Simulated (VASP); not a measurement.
## SbW$_{2}$: a changed input and its effect

System: SbW$_{2}$ (Fm-3m, 3 atoms in the cell).
Method of the first run: Kohn-Sham DFT of a periodic cell, vdW-DF-cx, VASP PAW PBE potentials, recommended, no spin polarisation (VASP 6.6.1).

The structure was built on a prototype by a generator; it need not be a known phase. 

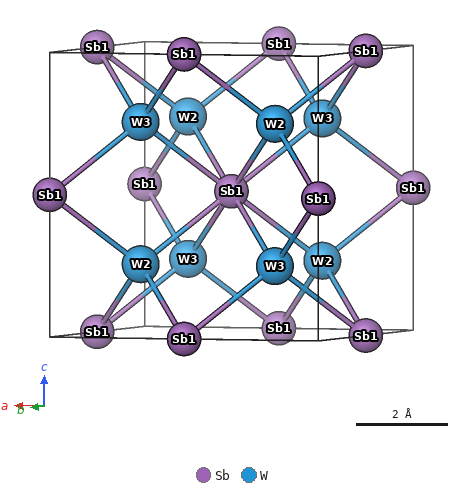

Fig. 1: The starting structure (ball-and-stick view of the cell 4 times as large as that of the calculation, set on its symmetry axes, seen at an oblique angle; atoms are numbered from 1 in the order of the input). Near neighbours in the crystal (not all of them lie inside the picture): Sb has 8 W at 2.71 Å; W has 4 Sb at 2.71 Å.

## INCAR, the first run
```
SYSTEM = SbW2
  PREC = Accurate
  ENCUT = 600
  EDIFF = 1E-6
  ISMEAR = -1
  SIGMA = 0.05
  LREAL = .False.
  LASPH = .True.
  NELM = 100
  ALGO = Fast
  ISIF = 3
  LWAVE = .False.
  LCHARG = .False.
  GGA = CX
  LUSE_VDW = .True.
  AGGAC = 0.0
  IBRION = 2
  NSW = 60
  EDIFFG = -0.02
```

## KPOINTS, the first run
```
regular mesh
0
Gamma
  7 7 7
  0 0 0
```

## POSCAR, the first run
```
SbW2
1.0
    0.0000000000      3.1330100000      3.1330100000
    3.1330100000      0.0000000000      3.1330100000
    3.1330100000      3.1330100000      0.0000000000
Sb W
1 2
Direct
    0.5000000000      0.5000000000      0.5000000000
    0.2500000000      0.2500000000      0.2500000000
    0.7500000000      0.7500000000      0.7500000000
```

Launched with:
```bash
cat potpaw_PBE.64/Sb/POTCAR potpaw_PBE.64/W_sv/POTCAR > POTCAR
mpirun -np 1 vasp_std > vasp.out
```

Hardware: 1 thread of Intel Xeon (Granite Rapids), 64 GiB of memory available, shared host.

## OSZICAR and lines of OUTCAR (the first run)
```
N       E                     dE             d eps       ncg     rms          rms(c)
DAV:   1     0.380470696103E+03    0.38047E+03   -0.20456E+04   832   0.186E+03
DAV:   2    -0.352879540804E+01   -0.38400E+03   -0.37761E+03   896   0.516E+02
DAV:   3    -0.190795064948E+02   -0.15551E+02   -0.14637E+02   996   0.967E+01
DAV:   4    -0.196025328334E+02   -0.52303E+00   -0.50914E+00  1120   0.165E+01
DAV:   5    -0.196143889673E+02   -0.11856E-01   -0.11832E-01  1016   0.184E+00    0.210E+01
RMM:   6    -0.185442939083E+02    0.10701E+01   -0.30240E+00   800   0.115E+01    0.822E+00
RMM:   7    -0.185348887138E+02    0.94052E-02   -0.20691E+00   849   0.758E+00    0.139E+00
[...]
RMM:   5    -0.185286695377E+02    0.34216E-02   -0.54931E-02   892   0.172E+00    0.185E-01
RMM:   6    -0.185298521205E+02   -0.11826E-02   -0.14832E-02   981   0.831E-01    0.221E-01
RMM:   7    -0.185297801390E+02    0.71982E-04   -0.17239E-03   918   0.345E-01    0.202E-01
RMM:   8    -0.185295824476E+02    0.19769E-03   -0.94456E-04   918   0.239E-01    0.955E-02
RMM:   9    -0.185295678050E+02    0.14643E-04   -0.47510E-04   874   0.114E-01    0.273E-02
RMM:  10    -0.185295764186E+02   -0.86136E-05   -0.10052E-04   857   0.496E-02    0.327E-02
RMM:  11    -0.185295782961E+02   -0.18775E-05   -0.20432E-05   765   0.212E-02    0.322E-02
RMM:  12    -0.185295740760E+02    0.42201E-05   -0.27368E-05   731   0.229E-02    0.412E-03
RMM:  13    -0.185295746201E+02   -0.54401E-06   -0.38366E-06   639   0.109E-02
   3 F= -.18529575E+02 E0= -.18512503E+02  d E =-.177444E-01
[... from OUTCAR:]
  free energy    TOTEN  =       -18.52957462 eV
  energy without entropy =      -18.49543082  energy(sigma->0) =      -18.51250272
 E-fermi :   9.4782     XC(G=0): -11.9440
  free  energy   TOTEN  =       -18.5295746201 eV
  energy  without entropy=      -18.4954308152  energy(sigma->0) =      -18.51250272
```

The input of the second run differs as follows (lines with − go, lines with + come):
```diff
-  GGA = CX
+  GGA = BO
+  PARAM1 = 0.1833333333
+  PARAM2 = 0.22
```

What does this change do to the results?

The total energies belong to different methods, so their difference says nothing on which is more stable or more accurate. The volume per atom goes from 20.05 to 20.59 Å³. The SCF takes 41 iterations over all geometry steps against 46.

## OSZICAR and lines of OUTCAR (the second run)
```
N       E                     dE             d eps       ncg     rms          rms(c)
DAV:   1     0.383006180089E+03    0.38301E+03   -0.20502E+04   832   0.186E+03
DAV:   2    -0.165326009952E+01   -0.38466E+03   -0.37822E+03   896   0.517E+02
DAV:   3    -0.173321671817E+02   -0.15679E+02   -0.14749E+02   996   0.969E+01
DAV:   4    -0.178685630410E+02   -0.53640E+00   -0.52173E+00  1112   0.166E+01
DAV:   5    -0.178813758354E+02   -0.12813E-01   -0.12784E-01  1016   0.196E+00    0.201E+01
RMM:   6    -0.169422908135E+02    0.93909E+00   -0.27443E+00   800   0.108E+01    0.803E+00
RMM:   7    -0.169498697589E+02   -0.75789E-02   -0.18661E+00   849   0.710E+00    0.128E+00
[...]
RMM:   4    -0.169295370671E+02   -0.36800E-03   -0.66426E-03   812   0.558E-01    0.238E-01
RMM:   5    -0.169291675802E+02    0.36949E-03   -0.26587E-03   855   0.404E-01    0.204E-02
RMM:   6    -0.169292334301E+02   -0.65850E-04   -0.72223E-04   978   0.171E-01    0.466E-02
RMM:   7    -0.169292215747E+02    0.11855E-04   -0.83924E-05   857   0.753E-02    0.192E-02
RMM:   8    -0.169292314493E+02   -0.98746E-05   -0.20699E-04   898   0.898E-02    0.379E-02
RMM:   9    -0.169292434250E+02   -0.11976E-04   -0.40785E-05   917   0.403E-02    0.488E-02
RMM:  10    -0.169292177632E+02    0.25662E-04   -0.10440E-04   971   0.665E-02    0.150E-02
RMM:  11    -0.169292185739E+02   -0.81074E-06   -0.24548E-05   746   0.266E-02    0.563E-03
RMM:  12    -0.169292180066E+02    0.56728E-06   -0.28331E-06   565   0.135E-02
   3 F= -.16929218E+02 E0= -.16911150E+02  d E =-.611394E-03
[... from OUTCAR:]
  free energy    TOTEN  =       -16.92921801 eV
  energy without entropy =      -16.89308191  energy(sigma->0) =      -16.91114996
 E-fermi :   9.1841     XC(G=0): -11.7055
  free  energy   TOTEN  =       -16.9292180066 eV
  energy  without entropy=      -16.8930819080  energy(sigma->0) =      -16.91114996
```

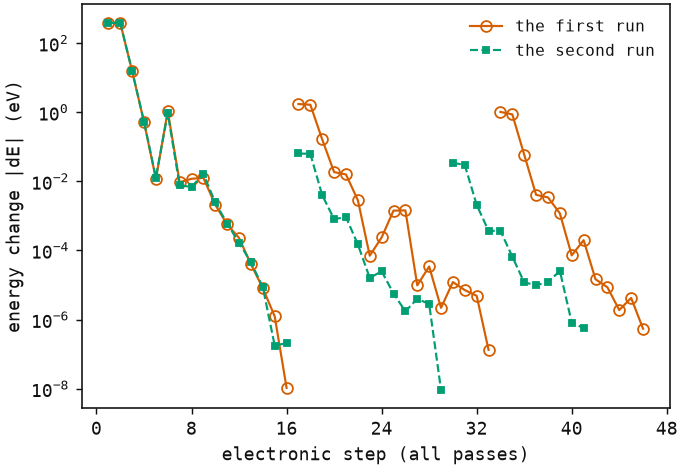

Fig. 2: Convergence of the two runs: energy change |dE| against the electronic step. A break in a curve parts two SCF passes. The first run takes 46 steps in all, and the second run takes 41.

## The two runs side by side

| quantity | the first run | the second run |
| --- | --- | --- |
| outcome | converged | converged |
| free energy per atom (eV) | −6.1765 | −5.6431 |
| energy per atom, smearing taken to zero (eV) | −6.1708 | −5.6370 |
| gap on the mesh (eV) | 0.00 | 0.00 |
| pressure (GPa) | −0.12 | 0.01 |
| volume per atom (Å³) | 20.05 | 20.59 |
| largest force (eV/Å) | 0.000 | 0.000 |
| SCF iterations | 46 | 41 |
| irreducible k-points | 20 | 20 |

For both runs: Spin–orbit coupling is left out, which matters for W.

Cost: of two timed runs behind this (inputs of 3 atoms), the shorter needed 3 min of wall time and the longer 3.4 min, on one MPI rank of Intel Xeon 6975P-C (Granite Rapids). Among them: vdW-DF-cx cell relaxation, 3.4 min. The machines were shared with other jobs, which can slow a run.

Checking the settings:

There is a warning in the output of the VASP runs behind these results:

```
Your highest band is occupied at some k-points! Unless you are
performing a calculation for an insulator or semiconductor, without
unoccupied bands, you have included TOO FEW BANDS!! Please increase
the parameter NBANDS in file INCAR to ensure that the highest band
is unoccupied at all k-points. It is always recommended to include
a few unoccupied bands to accelerate the convergence of
molecular-dynamics runs (even for insulators or semiconductors),
since the presence of unoccupied bands improves wavefunction
prediction and helps to suppress 'band-crossings'.
```

With so few bands the highest one wasn't always empty. A run without an empty band can't tell whether further states should be occupied, and if they should, its results are off.

The runs in the next table were repeated with the change shown and all else as before. The warning no longer appears.

| run | change | quantity | first run | second run |
| --- | --- | --- | --- | --- |
| SbW2, vdW-DF-cx, 7×7×7 mesh | NBANDS default → 28 | relaxed volume per atom (Å³) | 20.05 | 20.05 |
| SbW2, optB88-vdW, 7×7×7 mesh | NBANDS default → 28 | energy per atom, σ → 0 (eV) | -5.6370 | -5.6370 |

The values in the table hardly move, which could only be known by checking.

All runs used VASP 6.6.1, the later ones in a build with local bug fixes. The second runs took 11 min to 14 min each on one core of an Intel Xeon, on a shared host.
